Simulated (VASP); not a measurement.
Geometry relaxation of SrO (part 5 of 5)

SrO (slab, 10 atoms in the cell); Kohn-Sham DFT of a periodic cell, PBE, VASP PAW PBE potentials, recommended, no spin polarisation (VASP 6.6.1); cutoff 230 eV, 8×6×1 k-mesh, Gaussian smearing of 0.03 eV. 

Geometry of the input (Å; fractional positions):
```
3.3509  0.0000  0.0000
0.0000  4.7389  0.0000
0.0000  0.0000  20.7018
Sr 0.0000  0.0000  0.3381
Sr 0.5000  0.5000  0.4191
Sr 1.0000  0.0000  0.5000
Sr 0.5000  0.5000  0.5809
Sr 1.0000  0.0000  0.6619
O  0.0000  0.5000  0.3381
O  0.5000  0.0000  0.4191
O  0.0000  0.5000  0.5000
O  0.5000  0.0000  0.5809
O  1.0000  0.5000  0.6619
```

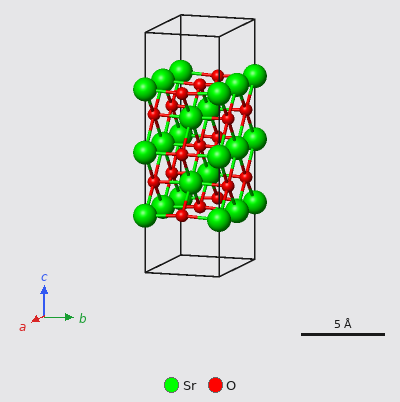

Figure 1. The geometry at step 7, counting from 0 (ball-and-stick view of the 2 × 1 repeat of the cell, with the vacuum cut short, seen slightly off an axis).

**Parts of OUTCAR, continued**
```
 k-point     3 :       0.2500    0.0000    0.0000
  band No.  band energies     occupation
      1     -33.8861      2.00000
      2     -33.8782      2.00000
      3     -33.3788      2.00000
      4     -32.3704      2.00000
      5     -32.3619      2.00000
      6     -17.7787      2.00000
      7     -17.7258      2.00000
      8     -17.0026      2.00000
      9     -16.5660      2.00000
     10     -16.5334      2.00000
     11     -16.2424      2.00000
     12     -16.2068      2.00000
     13     -15.8906      2.00000
     14     -15.8653      2.00000
     15     -15.8462      2.00000
     16     -15.7734      2.00000
     17     -15.6104      2.00000
     18     -15.2655      2.00000
     19     -15.1384      2.00000
     20     -14.7285      2.00000
     21     -14.6508      2.00000
     22     -14.5218      2.00000
     23     -14.1970      2.00000
     24     -13.9387      2.00000
     25     -13.9287      2.00000
     26      -2.5299      2.00000
     27      -2.3447      2.00000
     28      -2.0219      2.00000
     29      -2.0126      2.00000
     30      -1.8422      2.00000
     31      -1.7078      2.00000
     32      -1.1286      2.00000
     33      -1.0626      2.00000
     34      -1.0145      2.00000
     35      -0.9880      2.00000
     36      -0.7001      2.00000
     37      -0.5280      2.00000
     38      -0.5190      2.00000
     39      -0.2517      2.00000
     40      -0.2199      2.00000
     41       2.1740      0.00000
     42       2.2336      0.00000
     43       3.5786      0.00000
     44       3.6531      0.00000
     45       3.9176      0.00000
     46       4.2477      0.00000
     47       4.2717      0.00000
     48       4.4417      0.00000

 k-point     4 :       0.3750    0.0000    0.0000
  band No.  band energies     occupation
      1     -33.8478      2.00000
      2     -33.8399      2.00000
      3     -33.3391      2.00000
      4     -32.3350      2.00000
      5     -32.3250      2.00000
      6     -17.8449      2.00000
      7     -17.7392      2.00000
      8     -17.0726      2.00000
      9     -16.6397      2.00000
     10     -16.5209      2.00000
     11     -16.3967      2.00000
     12     -16.2489      2.00000
     13     -16.0019      2.00000
     14     -15.7954      2.00000
     15     -15.7755      2.00000
     16     -15.7669      2.00000
     17     -15.5269      2.00000
     18     -15.3850      2.00000
     19     -15.3712      2.00000
     20     -14.7170      2.00000
     21     -14.7007      2.00000
     22     -14.5607      2.00000
     23     -14.3132      2.00000
     24     -14.1400      2.00000
     25     -14.1333      2.00000
     26      -2.7050      2.00000
     27      -2.4697      2.00000
     28      -2.2125      2.00000
     29      -2.1250      2.00000
     30      -2.0426      2.00000
     31      -1.8976      2.00000
     32      -1.1528      2.00000
     33      -1.0237      2.00000
     34      -0.9734      2.00000
     35      -0.9510      2.00000
     36      -0.6737      2.00000
     37      -0.6699      2.00000
     38      -0.6275      2.00000
     39      -0.2405      2.00000
     40      -0.2161      2.00000
     41       2.9444      0.00000
     42       3.0187      0.00000
     43       3.0199      0.00000
     44       3.1620      0.00000
     45       4.0726      0.00000
     46       4.1298      0.00000
     47       4.3822      0.00000
     48       4.7411      0.00000

 k-point     5 :       0.5000    0.0000    0.0000
  band No.  band energies     occupation
      1     -33.8318      2.00000
      2     -33.8239      2.00000
      3     -33.3224      2.00000
      4     -32.3203      2.00000
      5     -32.3094      2.00000
      6     -17.9117      2.00000
      7     -17.7548      2.00000
      8     -17.1508      2.00000
      9     -16.7040      2.00000
     10     -16.5642      2.00000
     11     -16.3421      2.00000
     12     -16.0391      2.00000
     13     -15.9893      2.00000
     14     -15.9626      2.00000
     15     -15.7403      2.00000
     16     -15.7325      2.00000
     17     -15.4837      2.00000
     18     -15.4803      2.00000
     19     -15.4567      2.00000
     20     -14.7303      2.00000
     21     -14.7115      2.00000
     22     -14.4678      2.00000
     23     -14.4183      2.00000
     24     -14.3730      2.00000
     25     -14.1315      2.00000
     26      -2.7957      2.00000
     27      -2.5367      2.00000
     28      -2.2996      2.00000
     29      -2.2983      2.00000
     30      -2.0520      2.00000
     31      -1.8801      2.00000
     32      -1.3158      2.00000
     33      -1.0029      2.00000
     34      -0.9642      2.00000
     35      -0.9164      2.00000
     36      -0.8057      2.00000
     37      -0.6597      2.00000
     38      -0.5145      2.00000
     39      -0.2727      2.00000
     40      -0.1880      2.00000
     41       2.6743      0.00000
     42       3.1032      0.00000
     43       3.5287      0.00000
     44       3.5846      0.00000
     45       3.6284      0.00000
     46       4.1645      0.00000
     47       4.4503      0.00000
     48       4.5058      0.00000

 [... the levels of 14 k-points are left out ...]

 k-point    20 :       0.5000    0.5000    0.0000
  band No.  band energies     occupation
      1     -33.8270      2.00000
      2     -33.8191      2.00000
      3     -33.3163      2.00000
      4     -32.3123      2.00000
      5     -32.3016      2.00000
      6     -18.3749      2.00000
      7     -18.2142      2.00000
      8     -17.9230      2.00000
      9     -17.5346      2.00000
     10     -17.4014      2.00000
     11     -16.5488      2.00000
     12     -16.2668      2.00000
     13     -16.0703      2.00000
     14     -16.0452      2.00000
     15     -15.6760      2.00000
     16     -15.4103      2.00000
     17     -15.1121      2.00000
     18     -14.9281      2.00000
     19     -14.5631      2.00000
     20     -14.3940      2.00000
     21     -13.9606      2.00000
     22     -13.7058      2.00000
     23     -13.5468      2.00000
     24     -13.4445      2.00000
     25     -13.4346      2.00000
     26      -3.2502      2.00000
     27      -3.0532      2.00000
     28      -2.7794      2.00000
     29      -2.6970      2.00000
     30      -2.6868      2.00000
     31      -2.3060      2.00000
     32      -2.2802      2.00000
     33      -2.2630      2.00000
     34      -2.1405      2.00000
     35      -1.7972      2.00000
     36      -1.7705      2.00000
     37      -1.6283      2.00000
     38      -1.3992      2.00000
     39      -1.0639      2.00000
     40      -0.8421      2.00000
     41       3.8964      0.00000
     42       3.9399      0.00000
     43       5.2775      0.00000
     44       5.3107      0.00000
     45       5.3262      0.00000
     46       5.4015      0.00000
     47       5.7562      0.00000
     48       6.2117      0.00000

------------------------ aborting loop because EDIFF is reached ----------------------------------------

 vacuum level on the upper side and lower side of the slab       (xc-potential included)        -0.381        -0.373

  FORCE on cell =-STRESS in cart. coord.  units (eV):
  Direction    XX          YY          ZZ          XY          YZ          ZX
  --------------------------------------------------------------------------------------
  -------------------------------------------------------------------------------------
  Total      -49.9403873    -51.9428728    -66.3197811     -0.0000000      0.0000000      0.0000000
  in kB     -243.3940632   -253.1535608   -323.2221828     -0.0000000      0.0000000      0.0000000
  external PRESSURE =    -273.2566023 kB  Pullay stress =       0.0000000 kB

 VOLUME and BASIS-vectors are now :
 -----------------------------------------------------------------------------
  energy-cutoff  :      230.00
  volume of cell :      328.74
      direct lattice vectors                 reciprocal lattice vectors
     3.350922480  0.000000000  0.000000000     0.298425286  0.000000000  0.000000000
     0.000000000  4.738920000  0.000000000     0.000000000  0.211018544  0.000000000
     0.000000000  0.000000000 20.701830550     0.000000000  0.000000000  0.048304907

 POSITION                                       TOTAL-FORCE (eV/Angst)
 -----------------------------------------------------------------------------------
      0.00000      0.00000      6.45392         0.000000     -0.000000      0.009823
      1.67546      2.36946      8.35267         0.000000      0.000000      0.004846
      0.00000      0.00000     10.35096         0.000000     -0.000000      0.000000
      1.67546      2.36946     12.34916         0.000000     -0.000000     -0.004846
      0.00000      0.00000     14.24791         0.000000     -0.000000     -0.009823
      0.00000      2.36946      6.56686         0.000000     -0.000000     -0.005916
      1.67546      0.00000      8.29371         0.000000      0.000000      0.005289
      0.00000      2.36946     10.35096         0.000000     -0.000000      0.000000
      1.67546      0.00000     12.40812         0.000000      0.000000     -0.005289
      0.00000      2.36946     14.13497        -0.000000     -0.000000      0.005916
 -----------------------------------------------------------------------------------
    total drift:                                0.000000      0.000000     -0.144837

  FREE ENERGIE OF THE ION-ELECTRON SYSTEM (eV)
  ---------------------------------------------------
  free  energy   TOTEN  =       -57.2789753954 eV

  energy  without entropy=      -57.2789753954  energy(sigma->0) =      -57.27897540

 reached required accuracy - stopping structural energy minimisation

 vacuum level on the upper side and lower side of the slab         2.335         2.343
```

**CONTCAR**
```
SrO
   1.00000000000000
     3.3509224799999999    0.0000000000000000    0.0000000000000000
     0.0000000000000000    4.7389200000000002    0.0000000000000000
     0.0000000000000000    0.0000000000000000   20.7018305500000004
  Sr              O
     5     5
Direct
     0.0000000000000000    0.0000000000000000    0.3117559545232734
     0.5000000000000000    0.5000000000000000    0.4034750470612287
     0.0000000000000000    0.0000000000000000    0.5000022299999998
     0.5000000000000000    0.5000000000000000    0.5965249529387714
     0.0000000000000000    0.0000000000000000    0.6882440454767267
     0.0000000000000000    0.5000000000000000    0.3172117333904938
     0.5000000000000000    0.0000000000000000    0.4006269452899647
     0.0000000000000000    0.5000000000000000    0.5000022299999998
     0.5000000000000000    0.0000000000000000    0.5993730547100354
     0.0000000000000000    0.5000000000000000    0.6827882666095062

  0.00000000E+00  0.00000000E+00  0.00000000E+00
  0.00000000E+00  0.00000000E+00  0.00000000E+00
  0.00000000E+00  0.00000000E+00  0.00000000E+00
  0.00000000E+00  0.00000000E+00  0.00000000E+00
  0.00000000E+00  0.00000000E+00  0.00000000E+00
  0.00000000E+00  0.00000000E+00  0.00000000E+00
  0.00000000E+00  0.00000000E+00  0.00000000E+00
  0.00000000E+00  0.00000000E+00  0.00000000E+00
  0.00000000E+00  0.00000000E+00  0.00000000E+00
  0.00000000E+00  0.00000000E+00  0.00000000E+00
```

**Trajectory as extended XYZ (Å, eV, eV/Å), 10 of the 13 frames kept, from step=0 to step=12**
```
10
Lattice="3.3509 0.0000 0.0000 0.0000 4.7389 0.0000 0.0000 0.0000 20.7018" Properties=species:S:1:pos:R:3:forces:R:3 step=0 energy=-55.52173
Sr    0.0000    0.0000    7.0000    0.0000   0.0000  -1.9428
Sr    1.6755    2.3695    8.6754    0.0000   0.0000  -1.3192
Sr    0.0000    0.0000   10.3510    0.0000   0.0000   0.0000
Sr    1.6755    2.3695   12.0264    0.0000   0.0000   1.3192
Sr    0.0000    0.0000   13.7018    0.0000   0.0000   1.9428
O     0.0000    2.3695    7.0000    0.0000   0.0000  -0.4370
O     1.6755    0.0000    8.6754    0.0000   0.0000  -0.8989
O     0.0000    2.3695   10.3510    0.0000   0.0000   0.0000
O     1.6755    0.0000   12.0264    0.0000   0.0000   0.8989
O     0.0000    2.3695   13.7018    0.0000   0.0000   0.4370
10
Lattice="3.3509 0.0000 0.0000 0.0000 4.7389 0.0000 0.0000 0.0000 20.7018" Properties=species:S:1:pos:R:3:forces:R:3 step=1 energy=-56.04102
Sr    0.0000    0.0000    6.9063    0.0000   0.0000  -1.2371
Sr    1.6755    2.3695    8.6118    0.0000   0.0000  -0.3932
Sr    0.0000    0.0000   10.3510    0.0000   0.0000   0.0000
Sr    1.6755    2.3695   12.0900    0.0000   0.0000   0.3932
Sr    3.3509    0.0000   13.7956    0.0000   0.0000   1.2371
O     0.0000    2.3695    6.9789    0.0000   0.0000  -0.8892
O     1.6755    4.7389    8.6321    0.0000   0.0000  -1.0815
O     0.0000    2.3695   10.3510    0.0000   0.0000   0.0000
O     1.6755    0.0000   12.0698    0.0000   0.0000   1.0815
O     0.0000    2.3695   13.7229    0.0000   0.0000   0.8892
10
Lattice="3.3509 0.0000 0.0000 0.0000 4.7389 0.0000 0.0000 0.0000 20.7018" Properties=species:S:1:pos:R:3:forces:R:3 step=3 energy=-56.81595
Sr    0.0000    0.0000    6.6396    0.0000   0.0000   0.1725
Sr    1.6755    2.3695    8.4642    0.0000   0.0000   0.8606
Sr    0.0000    0.0000   10.3510    0.0000   0.0000   0.0000
Sr    1.6755    2.3695   12.2376    0.0000   0.0000  -0.8606
Sr    3.3509    0.0000   14.0622    0.0000   0.0000  -0.1725
O     0.0000    2.3695    6.8693    0.0000   0.0000  -1.4956
O     1.6755    4.7389    8.4726    0.0000   0.0000  -0.9560
O     0.0000    2.3695   10.3510    0.0000   0.0000   0.0000
O     1.6755    0.0000   12.2292    0.0000   0.0000   0.9560
O     0.0000    2.3695   13.8325    0.0000   0.0000   1.4956
10
Lattice="3.3509 0.0000 0.0000 0.0000 4.7389 0.0000 0.0000 0.0000 20.7018" Properties=species:S:1:pos:R:3:forces:R:3 step=4 energy=-57.18230
Sr    0.0000    0.0000    6.4742    0.0000   0.0000   0.2237
Sr    1.6755    2.3695    8.4494    0.0000   0.0000  -0.6908
Sr    0.0000    0.0000   10.3510    0.0000   0.0000   0.0000
Sr    1.6755    2.3695   12.2525    0.0000   0.0000   0.6908
Sr    0.0000    0.0000   14.2276    0.0000   0.0000  -0.2237
O     3.3509    2.3695    6.6878    0.0000   0.0000  -0.2967
O     1.6755    0.0000    8.2910    0.0000   0.0000   0.2488
O     0.0000    2.3695   10.3510    0.0000   0.0000   0.0000
O     1.6755    0.0000   12.4108    0.0000   0.0000  -0.2488
O     0.0000    2.3695   14.0140    0.0000   0.0000   0.2967
10
Lattice="3.3509 0.0000 0.0000 0.0000 4.7389 0.0000 0.0000 0.0000 20.7018" Properties=species:S:1:pos:R:3:forces:R:3 step=5 energy=-57.18319
Sr    0.0000    0.0000    6.4813    0.0000   0.0000   0.2234
Sr    1.6755    2.3695    8.4500    0.0000   0.0000  -0.6308
Sr    0.0000    0.0000   10.3510    0.0000   0.0000   0.0000
Sr    1.6755    2.3695   12.2518    0.0000   0.0000   0.6308
Sr    0.0000    0.0000   14.2205    0.0000   0.0000  -0.2234
O     0.0000    2.3695    6.6956    0.0000   0.0000  -0.3400
O     1.6755    0.0000    8.2988    0.0000   0.0000   0.2018
O     0.0000    2.3695   10.3510    0.0000   0.0000   0.0000
O     1.6755    0.0000   12.4031    0.0000   0.0000  -0.2018
O     0.0000    2.3695   14.0062    0.0000   0.0000   0.3400
10
Lattice="3.3509 0.0000 0.0000 0.0000 4.7389 0.0000 0.0000 0.0000 20.7018" Properties=species:S:1:pos:R:3:forces:R:3 step=7 energy=-57.27207
Sr    0.0000    0.0000    6.4683    0.0000   0.0000  -0.0749
Sr    1.6755    2.3695    8.3552    0.0000   0.0000   0.0552
Sr    0.0000    0.0000   10.3510    0.0000   0.0000   0.0000
Sr    1.6755    2.3695   12.3466    0.0000   0.0000  -0.0552
Sr    0.0000    0.0000   14.2335    0.0000   0.0000   0.0749
O     0.0000    2.3695    6.5972    0.0000   0.0000  -0.1231
O     1.6755    0.0000    8.2783    0.0000   0.0000   0.1436
O     0.0000    2.3695   10.3510    0.0000   0.0000   0.0000
O     1.6755    0.0000   12.4236    0.0000   0.0000  -0.1436
O     0.0000    2.3695   14.1047    0.0000   0.0000   0.1231
10
Lattice="3.3509 0.0000 0.0000 0.0000 4.7389 0.0000 0.0000 0.0000 20.7018" Properties=species:S:1:pos:R:3:forces:R:3 step=8 energy=-57.27238
Sr    0.0000    0.0000    6.4675    0.0000   0.0000  -0.0923
Sr    1.6755    2.3695    8.3493    0.0000   0.0000   0.0935
Sr    0.0000    0.0000   10.3510    0.0000   0.0000   0.0000
Sr    1.6755    2.3695   12.3525    0.0000   0.0000  -0.0935
Sr    3.3509    0.0000   14.2343    0.0000   0.0000   0.0923
O     3.3509    2.3695    6.5911    0.0000   0.0000  -0.1097
O     1.6755    0.0000    8.2770    0.0000   0.0000   0.1397
O     0.0000    2.3695   10.3510    0.0000   0.0000   0.0000
O     1.6755    0.0000   12.4248    0.0000   0.0000  -0.1397
O     0.0000    2.3695   14.1107    0.0000   0.0000   0.1097
10
Lattice="3.3509 0.0000 0.0000 0.0000 4.7389 0.0000 0.0000 0.0000 20.7018" Properties=species:S:1:pos:R:3:forces:R:3 step=9 energy=-57.27697
Sr    0.0000    0.0000    6.4613    0.0000   0.0000  -0.0457
Sr    1.6755    2.3695    8.3509    0.0000   0.0000   0.0535
Sr    0.0000    0.0000   10.3510    0.0000   0.0000   0.0000
Sr    1.6755    2.3695   12.3510    0.0000   0.0000  -0.0535
Sr    0.0000    0.0000   14.2405    0.0000   0.0000   0.0457
O     0.0000    2.3695    6.5801    0.0000   0.0000  -0.0619
O     1.6755    0.0000    8.2846    0.0000   0.0000   0.0774
O     0.0000    2.3695   10.3510    0.0000   0.0000   0.0000
O     1.6755    0.0000   12.4172    0.0000   0.0000  -0.0774
O     0.0000    2.3695   14.1218    0.0000   0.0000   0.0619
10
Lattice="3.3509 0.0000 0.0000 0.0000 4.7389 0.0000 0.0000 0.0000 20.7018" Properties=species:S:1:pos:R:3:forces:R:3 step=11 energy=-57.27898
Sr    0.0000    0.0000    6.4536    0.0000   0.0000   0.0122
Sr    1.6755    2.3695    8.3527    0.0000   0.0000   0.0030
Sr    0.0000    0.0000   10.3510    0.0000   0.0000   0.0000
Sr    1.6755    2.3695   12.3491    0.0000   0.0000  -0.0030
Sr    0.0000    0.0000   14.2482    0.0000   0.0000  -0.0122
O     0.0000    2.3695    6.5664    0.0000   0.0000  -0.0041
O     1.6755    0.0000    8.2941    0.0000   0.0000   0.0027
O     0.0000    2.3695   10.3510    0.0000   0.0000   0.0000
O     1.6755    0.0000   12.4078    0.0000   0.0000  -0.0027
O     0.0000    2.3695   14.1355    0.0000   0.0000   0.0041
10
Lattice="3.3509 0.0000 0.0000 0.0000 4.7389 0.0000 0.0000 0.0000 20.7018" Properties=species:S:1:pos:R:3:forces:R:3 step=12 energy=-57.27898
Sr    0.0000    0.0000    6.4539    0.0000   0.0000   0.0098
Sr    1.6755    2.3695    8.3527    0.0000   0.0000   0.0048
Sr    0.0000    0.0000   10.3510    0.0000   0.0000   0.0000
Sr    1.6755    2.3695   12.3492    0.0000   0.0000  -0.0048
Sr    0.0000    0.0000   14.2479    0.0000   0.0000  -0.0098
O     0.0000    2.3695    6.5669    0.0000   0.0000  -0.0059
O     1.6755    0.0000    8.2937    0.0000   0.0000   0.0053
O     0.0000    2.3695   10.3510    0.0000   0.0000   0.0000
O     1.6755    0.0000   12.4081    0.0000   0.0000  -0.0053
O     0.0000    2.3695   14.1350    0.0000   0.0000   0.0059
```

**Summary**

| quantity | value |
| --- | --- |
| outcome | converged |
| electrons treated | 80 |
| free energy | −57.2790 eV |
| Fermi energy | 0.012 eV |
| gap on the k-point mesh | 1.45 eV |
| final volume | 328.74 Å³ |
| largest force (length of the vector) at the end | 0.010 eV/Å |
| hardware | 4 threads of Intel Xeon (Granite Rapids), 128 GiB of memory available, shared host |
| wall time | 4.8 min (CPU time 19 min) |
| peak memory | 0.25 GiB |

A second look at the settings:

A setting needs another look in the VASP run above. ENCUT = 230 eV lies below the default cutoff (ENMAX) of the O potential. An incomplete basis shows most in the stress, where it acts as a false pressure (Pulay stress), and so also in a relaxed cell. The usual choice for stresses is about 1.3 times the largest ENMAX.

The run was repeated with this line in the INCAR, and nothing else changed:

```
ENCUT = 520
```

|  | first run | second run |
| --- | --- | --- |
| pressure (GPa) | -27.33 | 5.46 |
| gap on the k mesh (eV) | 1.45 | 1.38 |

With the change the pressure rises by 32.79 GPa and the gap falls by 0.07 eV. As far as this setting goes, the second run's values are the better ones. The other settings and the input cell are as before, and weren't tested.

Both runs used VASP 6.6.1, the later one in a build with local bug fixes that don't change this comparison. The second took 154 min on one core of an Intel Xeon Platinum 8375C, on a shared host.

Launch command:

```sh
cat potpaw_PBE.64/Sr_sv/POTCAR potpaw_PBE.64/O/POTCAR > POTCAR
mpirun -np 4 vasp_std > vasp.out
```
